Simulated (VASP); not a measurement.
## Geometry relaxation, with input and output: GaN (part 1 of 3)

- system: GaN (P6₃mc, 4 atoms in the cell)
- method: Kohn-Sham DFT of a periodic cell, PBE, VASP PAW PBE potentials, recommended, no spin polarisation (VASP 6.6.1)

The structure derives from an entry of the Crystallography Open Database.

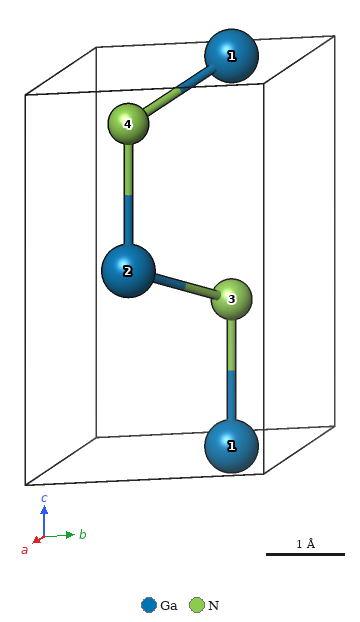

Figure 1. The structure as given in the input (ball-and-stick view of the cell of the calculation, seen slightly off an axis; atoms are numbered from 1 in the order of the input). Near neighbours in the crystal (not all of them lie inside the picture): Ga has 4 N at 1.94 Å; N has 4 Ga at 1.94 Å.

## INCAR
```
PREC = Accurate
ENCUT = 350
EDIFF = 1E-7
ISMEAR = 0
SIGMA = 0.02
LREAL = False
LASPH = True
NELM = 60
ALGO = Fast
ISIF = 3
LWAVE = False
LCHARG = False
GGA = PE
IBRION = 2
NSW = 80
EDIFFG = -0.002
```

## KPOINTS
```
regular mesh
0
Gamma
  12 12 6
```

## POSCAR
```
GaN                                     
1.0
    3.1697621297     -0.0000000000     -0.0000000000
   -1.5848810648      2.7450945243      0.0000000000
   -0.0000000000      0.0000000000      5.1631297082
  Ga              N             
     2     2
Direct
     0.3333333300000021    0.6666666699999979    0.9991978730707426
     0.6666666699999979    0.3333333300000021    0.4991978730707425
     0.3333333300000021    0.6666666699999979    0.3758021269292575
     0.6666666699999979    0.3333333300000021    0.8758021269292574
```

Run as:
```bash
cat potpaw_PBE.64/Ga_d/POTCAR potpaw_PBE.64/N/POTCAR > POTCAR
mpirun -np 1 vasp_std > vasp.out
```

## OSZICAR
```
N       E                     dE             d eps       ncg     rms          rms(c)
DAV:   1     0.229973919093E+03    0.22997E+03   -0.14816E+04  3554   0.244E+03
DAV:   2    -0.125565044614E+00   -0.23010E+03   -0.22384E+03  3700   0.437E+02
DAV:   3    -0.272285613198E+02   -0.27103E+02   -0.26770E+02  3932   0.134E+02
DAV:   4    -0.281288468242E+02   -0.90029E+00   -0.89817E+00  4628   0.262E+01
DAV:   5    -0.281441906868E+02   -0.15344E-01   -0.15340E-01  3750   0.290E+00    0.107E+01
RMM:   6    -0.240800650750E+02    0.40641E+01   -0.12090E+01  3948   0.194E+01    0.348E+00
RMM:   7    -0.242525520690E+02   -0.17249E+00   -0.26532E+00  4126   0.924E+00    0.268E+00
RMM:   8    -0.242466669260E+02    0.58851E-02   -0.23682E-01  3867   0.373E+00    0.596E-01
RMM:   9    -0.242407457108E+02    0.59212E-02   -0.81967E-02  4925   0.162E+00    0.285E-01
RMM:  10    -0.242450844809E+02   -0.43388E-02   -0.54291E-02  3992   0.116E+00    0.362E-01
RMM:  11    -0.242420519611E+02    0.30325E-02   -0.99441E-03  4101   0.840E-01    0.401E-02
RMM:  12    -0.242421841101E+02   -0.13215E-03   -0.13082E-03  4365   0.250E-01    0.163E-02
RMM:  13    -0.242422107819E+02   -0.26672E-04   -0.27385E-04  4969   0.108E-01    0.118E-02
RMM:  14    -0.242422242957E+02   -0.13514E-04   -0.11376E-04  3974   0.566E-02    0.125E-02
RMM:  15    -0.242422189354E+02    0.53603E-05   -0.33394E-05  4210   0.353E-02    0.111E-03
RMM:  16    -0.242422196663E+02   -0.73087E-06   -0.77920E-06  4021   0.151E-02    0.203E-03
RMM:  17    -0.242422197630E+02   -0.96732E-07   -0.16633E-06  3102   0.847E-03    0.679E-04
RMM:  18    -0.242422198210E+02   -0.57948E-07   -0.61403E-07  2696   0.477E-03
   1 F= -.24242220E+02 E0= -.24242220E+02  d E =-.242422E+02
       N       E                     dE             d eps       ncg     rms          rms(c)
DAV:   1    -0.242434899706E+02   -0.12702E-02   -0.19800E-02  3950   0.324E+00    0.223E-01
RMM:   2    -0.242425032939E+02    0.98668E-03   -0.24622E-03  4061   0.601E-01    0.109E-01
RMM:   3    -0.242422185973E+02    0.28470E-03   -0.73656E-04  3878   0.308E-01    0.182E-02
RMM:   4    -0.242422106833E+02    0.79140E-05   -0.89472E-05  4282   0.863E-02    0.131E-02
RMM:   5    -0.242422002725E+02    0.10411E-04   -0.28373E-05  4227   0.518E-02    0.509E-03
RMM:   6    -0.242421996842E+02    0.58829E-06   -0.47966E-06  4314   0.218E-02    0.230E-03
RMM:   7    -0.242422004468E+02   -0.76261E-06   -0.50213E-06  3577   0.125E-02    0.412E-03
RMM:   8    -0.242421997374E+02    0.70933E-06   -0.18775E-06  3121   0.943E-03    0.446E-04
RMM:   9    -0.242421997489E+02   -0.11500E-07   -0.51495E-07  2760   0.465E-03
   2 F= -.24242200E+02 E0= -.24242200E+02  d E =0.200720E-04
       N       E                     dE             d eps       ncg     rms          rms(c)
DAV:   1    -0.242426550231E+02   -0.45529E-03   -0.61279E-03  4016   0.181E+00    0.124E-01
RMM:   2    -0.242423486298E+02    0.30639E-03   -0.74942E-04  4069   0.332E-01    0.608E-02
RMM:   3    -0.242422574294E+02    0.91200E-04   -0.23423E-04  3878   0.175E-01    0.989E-03
RMM:   4    -0.242422543647E+02    0.30647E-05   -0.27662E-05  4254   0.484E-02    0.724E-03
RMM:   5    -0.242422510022E+02    0.33625E-05   -0.88348E-06  4222   0.291E-02    0.275E-03
RMM:   6    -0.242422507339E+02    0.26832E-06   -0.14586E-06  3873   0.124E-02    0.127E-03
RMM:   7    -0.242422509041E+02   -0.17023E-06   -0.17080E-06  3198   0.768E-03    0.247E-03
RMM:   8    -0.242422507514E+02    0.15271E-06   -0.73298E-07  2927   0.619E-03    0.262E-04
RMM:   9    -0.242422507831E+02   -0.31718E-07   -0.13549E-07  2086   0.293E-03
   3 F= -.24242251E+02 E0= -.24242251E+02  d E =-.309622E-04
       N       E                     dE             d eps       ncg     rms          rms(c)
DAV:   1    -0.242422509116E+02   -0.16020E-06   -0.16195E-06  4104   0.298E-02    0.199E-03
RMM:   2    -0.242422508322E+02    0.79392E-07   -0.20430E-07  2015   0.539E-03
   4 F= -.24242251E+02 E0= -.24242251E+02  d E =-.310113E-04
       N       E                     dE             d eps       ncg     rms          rms(c)
DAV:   1    -0.242423045719E+02   -0.53660E-04   -0.91310E-04  4046   0.700E-01    0.484E-02
RMM:   2    -0.242422581928E+02    0.46379E-04   -0.11378E-04  4067   0.129E-01    0.237E-02
RMM:   3    -0.242422439961E+02    0.14197E-04   -0.35489E-05  3868   0.678E-02    0.386E-03
RMM:   4    -0.242422434496E+02    0.54651E-06   -0.43311E-06  4216   0.191E-02    0.282E-03
RMM:   5    -0.242422429337E+02    0.51593E-06   -0.13667E-06  3879   0.115E-02    0.106E-03
RMM:   6    -0.242422428755E+02    0.58159E-07   -0.23440E-07  2524   0.520E-03
   5 F= -.24242243E+02 E0= -.24242243E+02  d E =-.230546E-04
       N       E                     dE             d eps       ncg     rms          rms(c)
DAV:   1    -0.242423035991E+02   -0.60665E-04   -0.81188E-04  4118   0.653E-01    0.454E-02
RMM:   2    -0.242422627642E+02    0.40835E-04   -0.98883E-05  4066   0.120E-01    0.221E-02
RMM:   3    -0.242422514330E+02    0.11331E-04   -0.32208E-05  3882   0.639E-02    0.370E-03
RMM:   4    -0.242422512185E+02    0.21450E-06   -0.37251E-06  4165   0.174E-02    0.280E-03
RMM:   5    -0.242422507539E+02    0.46454E-06   -0.14826E-06  3868   0.115E-02    0.129E-03
RMM:   6    -0.242422507258E+02    0.28163E-07   -0.22629E-07  2547   0.514E-03
   6 F= -.24242251E+02 E0= -.24242251E+02  d E =-.309048E-04
       N       E                     dE             d eps       ncg     rms          rms(c)
DAV:   1    -0.242422541278E+02   -0.33738E-05   -0.18335E-04  3732   0.111E-01    0.976E-03
RMM:   2    -0.242422527741E+02    0.13537E-05   -0.55634E-06  4038   0.283E-02    0.562E-03
RMM:   3    -0.242422519853E+02    0.78877E-06   -0.27073E-06  4013   0.137E-02    0.841E-04
RMM:   4    -0.242422520067E+02   -0.21396E-07   -0.43809E-07  2842   0.692E-03
   7 F= -.24242252E+02 E0= -.24242252E+02  d E =-.128091E-05
```

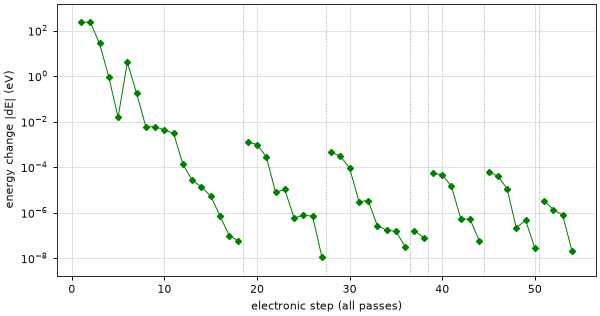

Figure 2. Convergence of the self-consistent field: energy change |dE| against the electronic step. Each stretch between dotted lines is the SCF of one geometry step of a relaxation. The 7 ionic steps take 2 to 18 electronic steps each. The density is held fixed in the first few steps, and dE rises again when its update begins.

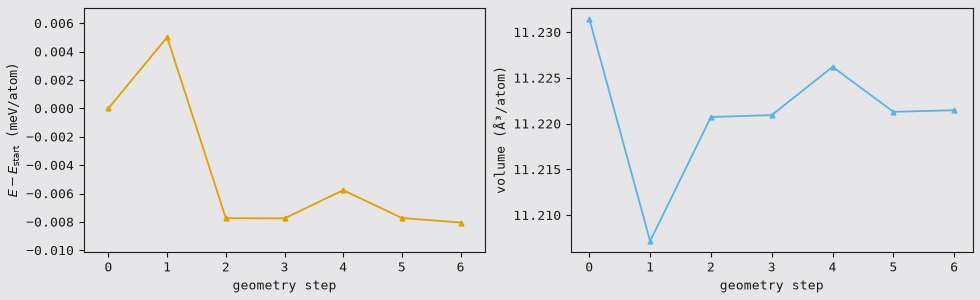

Figure 3. Progress of the relaxation, step by step (steps are counted from 0). The atoms keep their places relative to the cell (all moves are under 0.005 Å). The volume changes by −0.1 %, with a = b 3.170 → 3.169 Å (0.0 %), c stays at 5.163 Å. The space group stays P6_3mc (No. 186). Over 6 geometry steps the energy falls by next to nothing (0.0 meV per atom). The largest force component goes from 0.00028 to 0.0002 eV/Å. (Atoms are counted from 1 in the order of the input.)

## Parts of OUTCAR
```
PREC = Accurate
   ENCUT = 350
   EDIFF = 1E-7
   ISMEAR = 0
   LREAL = False
   LASPH = True
   NELM = 60
   ISIF = 3
   GGA = PE
   IBRION = 2
   NSW = 80
   EDIFFG = -0.002

 ion  position               nearest neighbor table
   1  0.333  0.667  0.999-   4 1.94   4 1.94   4 1.94   3 1.94
   2  0.667  0.333  0.499-   3 1.94   3 1.94   3 1.94   4 1.94
   3  0.333  0.667  0.376-   2 1.94   2 1.94   2 1.94   1 1.94
   4  0.667  0.333  0.876-   1 1.94   1 1.94   1 1.94   2 1.94

  LATTYP: Found a hexagonal cell.
 ALAT       =     3.1697621297
 C/A-ratio  =     1.6288697691

  Lattice vectors:

 A1 = (   3.1697621297,   0.0000000000,   0.0000000000)
 A2 = (  -1.5848810648,   2.7450945243,   0.0000000000)
 A3 = (   0.0000000000,   0.0000000000,   5.1631297082)

Analysis of symmetry for initial positions (statically):
=====================================================================
 Subroutine PRICEL returns:
 Original cell was already a primitive cell.

 Routine SETGRP: Setting up the symmetry group for a
 hexagonal supercell.

 Subroutine GETGRP returns: Found 12 space group operations
 (whereof  6 operations were pure point group operations)
 out of a pool of 24 trial point group operations.

The static configuration has the point symmetry C_3v.
 The point group associated with its full space group is C_6v.

Analysis of symmetry for dynamics (positions and initial velocities):
=====================================================================
 Subroutine PRICEL returns:
 Original cell was already a primitive cell.

 Routine SETGRP: Setting up the symmetry group for a
 hexagonal supercell.

 Subroutine GETGRP returns: Found 12 space group operations
 (whereof  6 operations were pure point group operations)
 out of a pool of 24 trial point group operations.

The dynamic configuration has the point symmetry C_3v.
 The point group associated with its full space group is C_6v.

 Subroutine INISYM returns: Found 12 space group operations
 (whereof  6 operations are pure point group operations),
 and found     1 'primitive' translations

----------------------------------------------------------------------------------------

                                     Primitive cell

  volume of cell :      44.9259

  direct lattice vectors                    reciprocal lattice vectors
     3.169762130  0.000000000  0.000000000     0.315481086  0.182143090  0.000000000
    -1.584881065  2.745094524  0.000000000     0.000000000  0.364286181  0.000000000
     0.000000000  0.000000000  5.163129708     0.000000000  0.000000000  0.193680976

  length of vectors
     3.169762130  3.169762126  5.163129708     0.364286180  0.364286181  0.193680976

  position of ions in fractional coordinates (direct lattice)
     0.333333330  0.666666670  0.999197873
     0.666666670  0.333333330  0.499197873
     0.333333330  0.666666670  0.375802127
     0.666666670  0.333333330  0.875802127

  ion indices of the primitive-cell ions
   primitive index   ion index
                 1           1
                 2           2
                 3           3
                 4           4

----------------------------------------------------------------------------------------

 KPOINTS: regular mesh

Automatic generation of k-mesh.
 Grid dimensions read from file:
 generate k-points for:   12   12    6

 Generating k-lattice:

  Cartesian coordinates                     Fractional coordinates (reciprocal lattice)
     0.026290091  0.015178591  0.000000000     0.083333333  0.000000000  0.000000000
     0.000000000  0.030357182  0.000000000     0.000000000  0.083333333  0.000000000
     0.000000000  0.000000000  0.032280163     0.000000000  0.000000000  0.166666667

  Length of vectors
     0.030357182  0.030357182  0.032280163

  Shift w.r.t. Gamma in fractional coordinates (k-lattice)
     0.000000000  0.000000000  0.000000000

 Subroutine IBZKPT returns following result:
 ===========================================

 Found     76 irreducible k-points:

 Following reciprocal coordinates:
            Coordinates               Weight
  0.000000  0.000000  0.000000      1.000000
  0.083333  0.000000  0.000000      6.000000
  0.166667  0.000000  0.000000      6.000000
  0.250000 -0.000000  0.000000      6.000000
  0.333333 -0.000000  0.000000      6.000000
  0.416667 -0.000000  0.000000      6.000000
  0.500000 -0.000000  0.000000      3.000000
  0.083333  0.083333  0.000000      6.000000
  0.166667  0.083333  0.000000     12.000000
  0.250000  0.083333  0.000000     12.000000
  0.333333  0.083333  0.000000     12.000000
  0.416667  0.083333  0.000000     12.000000
  0.166667  0.166667  0.000000      6.000000
  0.250000  0.166667  0.000000     12.000000
  0.333333  0.166667  0.000000     12.000000
  0.416667  0.166667  0.000000      6.000000
  0.250000  0.250000  0.000000      6.000000
  0.333333  0.250000  0.000000     12.000000
  0.333333  0.333333  0.000000      2.000000
  0.000000  0.000000  0.166667      2.000000
  0.083333  0.000000  0.166667     12.000000
  0.166667  0.000000  0.166667     12.000000
  0.250000 -0.000000  0.166667     12.000000
  0.333333 -0.000000  0.166667     12.000000
 [... further k-points ...]
```

(Continued in part 2 of 3.)

The PBE cell relaxation behind this (4 atoms in its input) took 2.5 min (wall time) on one MPI rank of Intel Xeon Platinum 8259CL (Skylake/Cascade Lake). The host was shared with other jobs.

Checking the settings:

There is a fault in the input of the VASP run above. ENCUT = 350 eV lies below the default cutoff (ENMAX) of the N potential. An incomplete basis shows most in the stress, where it acts as a false pressure (Pulay stress), and so also in a relaxed cell. The usual choice for stresses is about 1.3 times the largest ENMAX.

The run was repeated with this line in the INCAR, and nothing else changed:

```
ENCUT = 520
```

|  | first run | second run |
| --- | --- | --- |
| relaxed volume per atom (Å³) | 11.22 | 11.76 |
| relaxed length of the first cell vector (Å) | 3.169 | 3.219 |
| relaxed length of the third cell vector (Å) | 5.163 | 5.244 |
| gap on the k mesh (eV) | 2.00 | 1.71 |

With the change the relaxed volume per atom grows by 0.54 Å³ (4.8 %) and the gap falls by 0.29 eV. As far as this setting goes, the second run's values are the better ones. The other settings and the input cell are as before, and weren't tested.

Both runs used VASP 6.6.1, the later one in a build with local bug fixes that don't change this comparison. The second took 209 s on one core of an Intel Xeon Platinum 8259CL, on a shared host.
